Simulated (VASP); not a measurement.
**Geometry relaxation, with input and output: HfGe (part 1 of 4)**

HfGe (P1, 8 atoms in the cell), computed with Kohn-Sham DFT of a periodic cell, PBE, VASP PAW PBE potentials, recommended, no spin polarisation (VASP 6.6.1).

The structure was built on a prototype by a generator; it need not be a known phase.

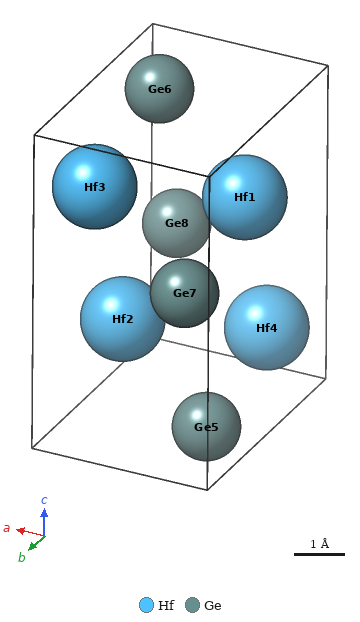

Figure 1. The input geometry (spheres-only view of the cell of the calculation, set on other vectors, seen at an oblique angle; atoms are numbered from 1 in the order of the input).

INCAR:
```
PREC = Normal
ENCUT = 520
EDIFF = 1E-5
ISMEAR = 0
SIGMA = 0.15
LREAL = Auto
LASPH = True
NELM = 80
ALGO = Fast
ISIF = 3
LWAVE = False
LCHARG = False
GGA = PE
IBRION = 2
NSW = 110
EDIFFG = -0.03
ISYM = 0
KPAR = 4
```

KPOINTS:
```
Automatic mesh
0
Gamma
  4 6 4
```

POSCAR:
```
HfGe
1.0
    7.2162012700      0.0253217700     -0.0548951500
    0.0143379100      4.0128527500      0.0016834400
   -0.0421423500      0.0022824000      5.2970798300
Hf Ge
4 4
Direct
    0.3238815700      0.2287316300      0.6417212300
    0.6825068700      0.7347179700      0.3680520800
    0.1827975400      0.7497629300      0.1445440800
    0.8206594800      0.2464065700      0.8628907000
    0.9512138000      0.2382886600      0.3445241900
    0.0583332300      0.7416241200      0.6763171700
    0.4589686400      0.2417825400      0.1555676300
    0.5436481500      0.7436545300      0.8337738900
```

Run on 4 threads of Intel Xeon (Granite Rapids), 64 GiB of memory available, shared host.

Run as:
```bash
cat potpaw_PBE.64/Hf_pv/POTCAR potpaw_PBE.64/Ge_d/POTCAR > POTCAR
mpirun -np 4 vasp_std > vasp.out
```

OSZICAR:
```
N       E                     dE             d eps       ncg     rms          rms(c)
DAV:   1     0.114029450532E+04    0.11403E+04   -0.44855E+04  7698   0.386E+03
DAV:   2     0.152191720531E+03   -0.98810E+03   -0.95337E+03  5928   0.105E+03
DAV:   3    -0.473448625117E+02   -0.19954E+03   -0.19157E+03  6305   0.249E+02
DAV:   4    -0.652756396243E+02   -0.17931E+02   -0.17335E+02  7367   0.735E+01
DAV:   5    -0.658369173970E+02   -0.56128E+00   -0.55400E+00  7136   0.146E+01    0.794E+01
RMM:   6    -0.628747017751E+02    0.29622E+01   -0.57711E+00  6825   0.708E+00    0.513E+01
RMM:   7    -0.631427760332E+02   -0.26807E+00   -0.12377E+01  7511   0.114E+01    0.659E+00
RMM:   8    -0.626537458445E+02    0.48903E+00   -0.24182E+00  6676   0.509E+00    0.197E+00
RMM:   9    -0.626528380503E+02    0.90779E-03   -0.18121E-01  7353   0.245E+00    0.812E-01
RMM:  10    -0.626565080932E+02   -0.36700E-02   -0.47250E-02  8122   0.909E-01    0.286E-01
RMM:  11    -0.626574638419E+02   -0.95575E-03   -0.15720E-02  8183   0.408E-01    0.231E-01
RMM:  12    -0.626578095889E+02   -0.34575E-03   -0.56864E-03  7392   0.180E-01    0.181E-01
RMM:  13    -0.626580575893E+02   -0.24800E-03   -0.25430E-03  6494   0.919E-02    0.764E-02
RMM:  14    -0.626581132961E+02   -0.55707E-04   -0.83040E-04  5782   0.532E-02    0.132E-02
RMM:  15    -0.626581523017E+02   -0.39006E-04   -0.40235E-04  5317   0.329E-02    0.478E-02
RMM:  16    -0.626581681828E+02   -0.15881E-04   -0.16839E-04  4846   0.185E-02    0.220E-02
RMM:  17    -0.626581752189E+02   -0.70362E-05   -0.74458E-05  4360   0.147E-02
   1 F= -.62658175E+02 E0= -.62648687E+02  d E =-.626582E+02
       N       E                     dE             d eps       ncg     rms          rms(c)
DAV:   1    -0.667713382297E+02   -0.41132E+01   -0.10199E+02  7397   0.742E+01    0.224E+01
RMM:   2    -0.638512534746E+02    0.29201E+01   -0.77212E+00  7467   0.215E+01    0.884E+00
RMM:   3    -0.628317344236E+02    0.10195E+01   -0.22261E+00  6875   0.822E+00    0.220E+00
RMM:   4    -0.628014263789E+02    0.30308E-01   -0.69123E-01  7956   0.459E+00    0.193E+00
RMM:   5    -0.628028470038E+02   -0.14206E-02   -0.11862E-01  7525   0.197E+00    0.950E-01
RMM:   6    -0.628026826348E+02    0.16437E-03   -0.37640E-02  9077   0.933E-01    0.547E-01
RMM:   7    -0.628032820676E+02   -0.59943E-03   -0.95944E-03  7597   0.365E-01    0.480E-01
RMM:   8    -0.628035195875E+02   -0.23752E-03   -0.31655E-03  8040   0.181E-01    0.252E-01
RMM:   9    -0.628035122278E+02    0.73597E-05   -0.11434E-03  7122   0.106E-01    0.153E-01
RMM:  10    -0.628035495204E+02   -0.37293E-04   -0.52195E-04  6581   0.625E-02    0.695E-02
RMM:  11    -0.628035694556E+02   -0.19935E-04   -0.21104E-04  5559   0.415E-02    0.324E-02
RMM:  12    -0.628035780309E+02   -0.85753E-05   -0.85802E-05  4894   0.195E-02
   2 F= -.62803578E+02 E0= -.62796072E+02  d E =-.145403E+00
       N       E                     dE             d eps       ncg     rms          rms(c)
DAV:   1    -0.632611362090E+02   -0.45757E+00   -0.11670E+01  6906   0.293E+01    0.761E+00
RMM:   2    -0.629641861601E+02    0.29695E+00   -0.85415E-01  7630   0.758E+00    0.310E+00
RMM:   3    -0.628535507798E+02    0.11064E+00   -0.28770E-01  6984   0.342E+00    0.648E-01
RMM:   4    -0.628516226137E+02    0.19282E-02   -0.77371E-02  8135   0.146E+00    0.652E-01
RMM:   5    -0.628517276523E+02   -0.10504E-03   -0.13177E-02  7747   0.678E-01    0.411E-01
RMM:   6    -0.628516635152E+02    0.64137E-04   -0.54603E-03  8439   0.347E-01    0.141E-01
RMM:   7    -0.628517371461E+02   -0.73631E-04   -0.14025E-03  7566   0.175E-01    0.198E-01
RMM:   8    -0.628517862684E+02   -0.49122E-04   -0.52787E-04  6356   0.728E-02    0.136E-01
RMM:   9    -0.628518001316E+02   -0.13863E-04   -0.19455E-04  5531   0.379E-02    0.872E-02
RMM:  10    -0.628518063318E+02   -0.62002E-05   -0.85218E-05  5213   0.232E-02
   3 F= -.62851806E+02 E0= -.62844035E+02  d E =-.193631E+00
       N       E                     dE             d eps       ncg     rms          rms(c)
DAV:   1    -0.631062956061E+02   -0.25450E+00   -0.16896E+01  7978   0.271E+01    0.558E+00
RMM:   2    -0.629567084822E+02    0.14959E+00   -0.61590E-01  7411   0.612E+00    0.241E+00
RMM:   3    -0.628896310922E+02    0.67077E-01   -0.16389E-01  7417   0.253E+00    0.528E-01
RMM:   4    -0.628884120861E+02    0.12190E-02   -0.42406E-02  8141   0.107E+00    0.516E-01
RMM:   5    -0.628889291892E+02   -0.51710E-03   -0.84355E-03  7631   0.489E-01    0.391E-01
RMM:   6    -0.628888992098E+02    0.29979E-04   -0.33795E-03  8474   0.255E-01    0.878E-02
RMM:   7    -0.628889400709E+02   -0.40861E-04   -0.14000E-03  7523   0.150E-01    0.126E-01
RMM:   8    -0.628889917115E+02   -0.51641E-04   -0.55628E-04  6134   0.647E-02    0.889E-02
RMM:   9    -0.628890089646E+02   -0.17253E-04   -0.20851E-04  5503   0.359E-02    0.515E-02
RMM:  10    -0.628890164659E+02   -0.75013E-05   -0.90310E-05  5066   0.202E-02
   4 F= -.62889016E+02 E0= -.62881532E+02  d E =-.372101E-01
       N       E                     dE             d eps       ncg     rms          rms(c)
DAV:   1    -0.628900955617E+02   -0.10866E-02   -0.69426E-02  8080   0.164E+00    0.364E-01
RMM:   2    -0.628894572672E+02    0.63829E-03   -0.26186E-03  7311   0.398E-01    0.157E-01
RMM:   3    -0.628891726014E+02    0.28467E-03   -0.68623E-04  7173   0.156E-01    0.348E-02
RMM:   4    -0.628891706690E+02    0.19324E-05   -0.17743E-04  6848   0.727E-02    0.334E-02
RMM:   5    -0.628891737391E+02   -0.30701E-05   -0.35661E-05  4872   0.356E-02
   5 F= -.62889174E+02 E0= -.62881683E+02  d E =-.373674E-01
       N       E                     dE             d eps       ncg     rms          rms(c)
DAV:   1    -0.628996075606E+02   -0.10437E-01   -0.40209E+00  6813   0.106E+01    0.172E+00
RMM:   2    -0.629035578691E+02   -0.39503E-02   -0.16225E-01  7917   0.258E+00    0.776E-01
RMM:   3    -0.629013630994E+02    0.21948E-02   -0.27928E-02  8050   0.996E-01    0.237E-01
RMM:   4    -0.629019102204E+02   -0.54712E-03   -0.77755E-03  8476   0.495E-01    0.277E-01
RMM:   5    -0.629021832579E+02   -0.27304E-03   -0.30543E-03  8444   0.233E-01    0.258E-01
RMM:   6    -0.629022913314E+02   -0.10807E-03   -0.10409E-03  7385   0.139E-01    0.262E-01
RMM:   7    -0.629022067146E+02    0.84617E-04   -0.72902E-04  7373   0.129E-01    0.218E-02
RMM:   8    -0.629022334827E+02   -0.26768E-04   -0.27911E-04  5753   0.452E-02    0.392E-02
RMM:   9    -0.629022442027E+02   -0.10720E-04   -0.11442E-04  5231   0.259E-02    0.772E-02
RMM:  10    -0.629022489306E+02   -0.47279E-05   -0.53301E-05  4829   0.174E-02
   6 F= -.62902249E+02 E0= -.62895009E+02  d E =-.130752E-01
       N       E                     dE             d eps       ncg     rms          rms(c)
DAV:   1    -0.629023791624E+02   -0.13496E-03   -0.36464E+00  6234   0.101E+01    0.166E+00
RMM:   2    -0.629058571067E+02   -0.34779E-02   -0.14632E-01  7920   0.247E+00    0.742E-01
RMM:   3    -0.629038783519E+02    0.19788E-02   -0.25266E-02  8052   0.947E-01    0.229E-01
RMM:   4    -0.629043683503E+02   -0.49000E-03   -0.71333E-03  8472   0.469E-01    0.269E-01
RMM:   5    -0.629046143897E+02   -0.24604E-03   -0.28116E-03  8333   0.221E-01    0.249E-01
RMM:   6    -0.629047072879E+02   -0.92898E-04   -0.97466E-04  7276   0.133E-01    0.285E-01
RMM:   7    -0.629046359367E+02    0.71351E-04   -0.67075E-04  7361   0.125E-01    0.206E-02
RMM:   8    -0.629046609203E+02   -0.24984E-04   -0.25721E-04  5746   0.435E-02    0.371E-02
RMM:   9    -0.629046708699E+02   -0.99496E-05   -0.10534E-04  5188   0.244E-02    0.711E-02
RMM:  10    -0.629046750928E+02   -0.42229E-05   -0.47950E-05  4776   0.161E-02
   7 F= -.62904675E+02 E0= -.62897708E+02  d E =-.155014E-01
       N       E                     dE             d eps       ncg     rms          rms(c)
DAV:   1    -0.629048641807E+02   -0.19331E-03   -0.21632E-01  6731   0.249E+00    0.417E-01
RMM:   2    -0.629050792883E+02   -0.21511E-03   -0.86235E-03  7894   0.610E-01    0.185E-01
RMM:   3    -0.629049544442E+02    0.12484E-03   -0.14797E-03  8043   0.230E-01    0.528E-02
RMM:   4    -0.629049818763E+02   -0.27432E-04   -0.43445E-04  7283   0.112E-01    0.665E-02
RMM:   5    -0.629049929666E+02   -0.11090E-04   -0.14402E-04  6314   0.511E-02    0.713E-02
RMM:   6    -0.629049965613E+02   -0.35947E-05   -0.49255E-05  4917   0.256E-02
   8 F= -.62904997E+02 E0= -.62897965E+02  d E =-.158228E-01
       N       E                     dE             d eps       ncg     rms          rms(c)
DAV:   1    -0.629061831493E+02   -0.11902E-02   -0.13158E+00  6374   0.581E+00    0.797E-01
RMM:   2    -0.629084123841E+02   -0.22292E-02   -0.47570E-02  7711   0.148E+00    0.354E-01
RMM:   3    -0.629082352005E+02    0.17718E-03   -0.85299E-03  7986   0.540E-01    0.108E-01
RMM:   4    -0.629084170331E+02   -0.18183E-03   -0.23057E-03  8565   0.259E-01    0.139E-01
RMM:   5    -0.629084838945E+02   -0.66861E-04   -0.71011E-04  6977   0.983E-02    0.179E-01
RMM:   6    -0.629084897275E+02   -0.58330E-05   -0.36664E-04  6256   0.688E-02    0.327E-01
RMM:   7    -0.629085004951E+02   -0.10768E-04   -0.14558E-04  5431   0.356E-02    0.333E-01
RMM:   8    -0.629085047513E+02   -0.42562E-05   -0.65472E-05  5026   0.196E-02
   9 F= -.62908505E+02 E0= -.62901507E+02  d E =-.350819E-02
       N       E                     dE             d eps       ncg     rms          rms(c)
DAV:   1    -0.629087210100E+02   -0.22051E-03   -0.55039E-01  6676   0.375E+00    0.101E+00
RMM:   2    -0.629093959988E+02   -0.67499E-03   -0.20169E-02  7770   0.959E-01    0.500E-01
RMM:   3    -0.629092254925E+02    0.17051E-03   -0.41703E-03  7941   0.375E-01    0.410E-02
RMM:   4    -0.629093285398E+02   -0.10305E-03   -0.11742E-03  8009   0.184E-01    0.722E-02
RMM:   5    -0.629093676564E+02   -0.39117E-04   -0.40936E-04  6937   0.833E-02    0.778E-02
RMM:   6    -0.629093815163E+02   -0.13860E-04   -0.13797E-04  5320   0.362E-02    0.660E-02
RMM:   7    -0.629093860525E+02   -0.45362E-05   -0.79386E-05  5361   0.283E-02
  10 F= -.62909386E+02 E0= -.62902410E+02  d E =-.438949E-02
       N       E                     dE             d eps       ncg     rms          rms(c)
DAV:   1    -0.629092954284E+02    0.86088E-04   -0.75489E-02  6783   0.139E+00    0.245E-01
RMM:   2    -0.629094147917E+02   -0.11936E-03   -0.27331E-03  7805   0.348E-01    0.111E-01
RMM:   3    -0.629094089199E+02    0.58718E-05   -0.57257E-04  7889   0.133E-01    0.226E-02
RMM:   4    -0.629094227759E+02   -0.13856E-04   -0.16871E-04  6801   0.639E-02    0.336E-02
RMM:   5    -0.629094276261E+02   -0.48502E-05   -0.58542E-05  5044   0.306E-02
  11 F= -.62909428E+02 E0= -.62902458E+02  d E =-.443106E-02
       N       E                     dE             d eps       ncg     rms          rms(c)
DAV:   1    -0.629139548244E+02   -0.45320E-02   -0.99084E-01  7769   0.581E+00    0.925E-01
RMM:   2    -0.629121319826E+02    0.18228E-02   -0.31513E-02  7686   0.125E+00    0.396E-01
RMM:   3    -0.629109834536E+02    0.11485E-02   -0.63990E-03  7961   0.508E-01    0.106E-01
RMM:   4    -0.629110358936E+02   -0.52440E-04   -0.18084E-03  7908   0.240E-01    0.104E-01
RMM:   5    -0.629110708310E+02   -0.34937E-04   -0.54238E-04  7281   0.115E-01    0.924E-02
RMM:   6    -0.629110716502E+02   -0.81921E-06   -0.16906E-04  6568   0.659E-02    0.553E-02
RMM:   7    -0.629110685301E+02    0.31201E-05   -0.11502E-04  6012   0.530E-02    0.171E-02
RMM:   8    -0.629110726958E+02   -0.41657E-05   -0.43003E-05  4804   0.237E-02
  12 F= -.62911073E+02 E0= -.62904155E+02  d E =-.164507E-02
       N       E                     dE             d eps       ncg     rms          rms(c)
DAV:   1    -0.629111793685E+02   -0.11084E-03   -0.21579E-02  7870   0.853E-01    0.111E-01
RMM:   2    -0.629111510014E+02    0.28367E-04   -0.74597E-04  7677   0.186E-01    0.461E-02
RMM:   3    -0.629111302667E+02    0.20735E-04   -0.15512E-04  6678   0.740E-02    0.232E-02
RMM:   4    -0.629111300564E+02    0.21022E-06   -0.51664E-05  5383   0.394E-02
  13 F= -.62911130E+02 E0= -.62904219E+02  d E =-.170243E-02
       N       E                     dE             d eps       ncg     rms          rms(c)
DAV:   1    -0.629200109821E+02   -0.88807E-02   -0.96045E-01  8101   0.623E+00    0.121E+00
RMM:   2    -0.629141153910E+02    0.58956E-02   -0.38160E-02  7719   0.143E+00    0.509E-01
RMM:   3    -0.629115857578E+02    0.25296E-02   -0.90772E-03  7917   0.592E-01    0.126E-01
RMM:   4    -0.629116036031E+02   -0.17845E-04   -0.23177E-03  8068   0.263E-01    0.122E-01
RMM:   5    -0.629116417101E+02   -0.38107E-04   -0.62319E-04  6991   0.129E-01    0.102E-01
RMM:   6    -0.629116518199E+02   -0.10110E-04   -0.22226E-04  6856   0.734E-02    0.514E-02
RMM:   7    -0.629116486924E+02    0.31276E-05   -0.13519E-04  6457   0.571E-02    0.274E-02
RMM:   8    -0.629116534028E+02   -0.47104E-05   -0.50240E-05  4982   0.269E-02
  14 F= -.62911653E+02 E0= -.62904845E+02  d E =-.523346E-03
       N       E                     dE             d eps       ncg     rms          rms(c)
DAV:   1    -0.629127416516E+02   -0.10930E-02   -0.10139E-01  8100   0.205E+00    0.436E-01
RMM:   2    -0.629121036345E+02    0.63802E-03   -0.39830E-03  7660   0.467E-01    0.189E-01
RMM:   3    -0.629118158243E+02    0.28781E-03   -0.97032E-04  7790   0.198E-01    0.401E-02
RMM:   4    -0.629118162983E+02   -0.47401E-06   -0.24209E-04  6945   0.842E-02    0.370E-02
RMM:   5    -0.629118189332E+02   -0.26349E-05   -0.63982E-05  5634   0.428E-02
  15 F= -.62911819E+02 E0= -.62904979E+02  d E =-.688877E-03
       N       E                     dE             d eps       ncg     rms          rms(c)
DAV:   1    -0.629118683468E+02   -0.52049E-04   -0.11348E-02  8492   0.677E-01    0.134E-01
RMM:   2    -0.629118188491E+02    0.49498E-04   -0.44647E-04  7492   0.155E-01    0.553E-02
RMM:   3    -0.629117957367E+02    0.23112E-04   -0.87456E-05  6544   0.623E-02    0.106E-02
RMM:   4    -0.629117965020E+02   -0.76532E-06   -0.24464E-05  4071   0.283E-02
  16 F= -.62911797E+02 E0= -.62904967E+02  d E =-.666446E-03
       N       E                     dE             d eps       ncg     rms          rms(c)
DAV:   1    -0.629118347960E+02   -0.39059E-04   -0.30593E-03  8094   0.348E-01    0.735E-02
RMM:   2    -0.629118201241E+02    0.14672E-04   -0.12951E-04  6812   0.811E-02    0.289E-02
RMM:   3    -0.629118116136E+02    0.85105E-05   -0.27215E-05  4356   0.376E-02
  17 F= -.62911812E+02 E0= -.62904976E+02  d E =-.681557E-03
       N       E                     dE             d eps       ncg     rms          rms(c)
DAV:   1    -0.629118125753E+02    0.75488E-05   -0.97139E-04  8163   0.191E-01    0.416E-02
RMM:   2    -0.629118072577E+02    0.53176E-05   -0.42371E-05  4908   0.447E-02
  18 F= -.62911807E+02 E0= -.62904976E+02  d E =-.677201E-03
       N       E                     dE             d eps       ncg     rms          rms(c)
DAV:   1    -0.629121529585E+02   -0.34038E-03   -0.10708E-01  6176   0.172E+00    0.258E-01
RMM:   2    -0.629121154295E+02    0.37529E-04   -0.34636E-03  7641   0.439E-01    0.119E-01
RMM:   3    -0.629120212795E+02    0.94150E-04   -0.76867E-04  7831   0.169E-01    0.311E-02
RMM:   4    -0.629120376326E+02   -0.16353E-04   -0.22836E-04  7257   0.854E-02    0.402E-02
RMM:   5    -0.629120429145E+02   -0.52820E-05   -0.62863E-05  5451   0.380E-02
  19 F= -.62912043E+02 E0= -.62905218E+02  d E =-.235657E-03
```

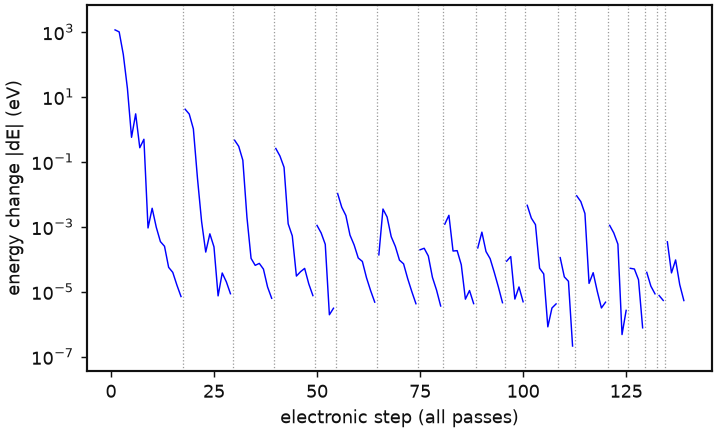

Figure 2. Convergence of the self-consistent field: energy change |dE| against the electronic step. Each stretch between dotted lines is the SCF of one geometry step of a relaxation. The 19 ionic steps take 2 to 17 electronic steps each. The density is held fixed in the first few steps, and dE rises again when its update begins.

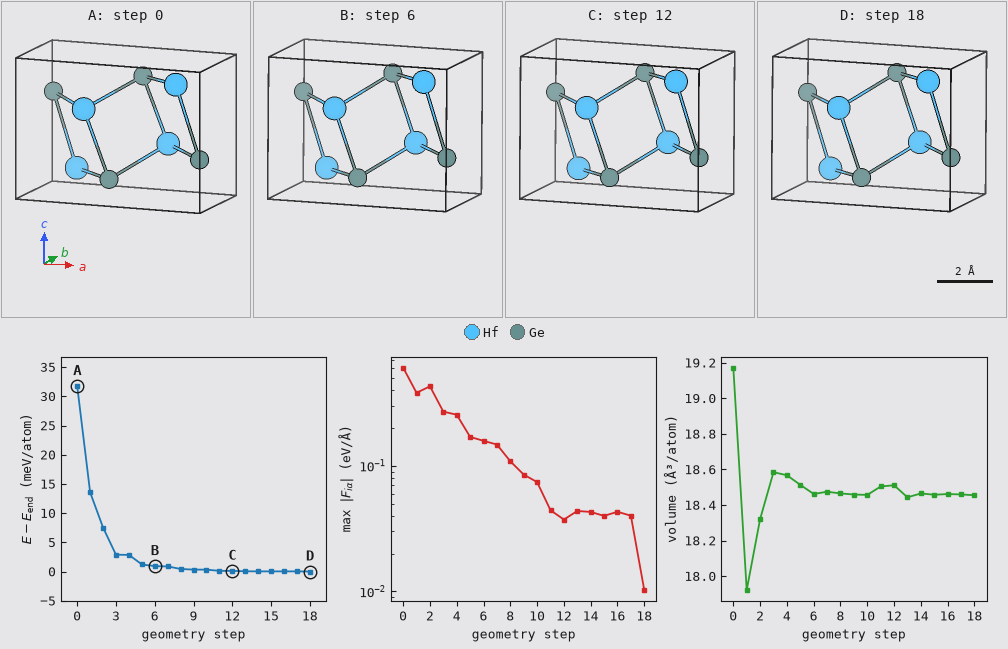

Figure 3. Frames of the relaxation (ball-and-stick view of the cell of the calculation, seen slightly off an axis) above the curves, on which the letters mark them (steps are counted from 0).

Timing: the PBE cell relaxation behind this (8 atoms in its input) took 4.9 min on 4 MPI ranks of Intel Xeon 6975P-C (Granite Rapids). The machine was shared, so the time is rough.

Follow-up:

The output of the VASP run above holds a warning:

```
You have a (more or less) 'small supercell' and for smaller cells
it is recommended to use the reciprocal-space projection scheme!
The real-space optimization is not efficient for small cells and it
is also less accurate ...
Therefore, set LREAL=.FALSE. in the INCAR file.
```

LREAL = Auto evaluates the projectors on a real-space grid. That approximation is meant to save time in large cells, and LREAL = .FALSE. avoids its error.

So the calculation was run again with this line in the INCAR, and nothing else changed:

```
LREAL = .FALSE.
```

The warning no longer appears.

|  | first run | second run |
| --- | --- | --- |
| energy per atom, σ → 0 (eV) | -7.8632 | -7.8627 |

Here the values hardly move, which could only be known by checking.

Both runs used VASP 6.6.1, the later one in a build with local bug fixes. The second took 32 min on one core of an Intel Xeon Platinum 8259CL, on a shared host.
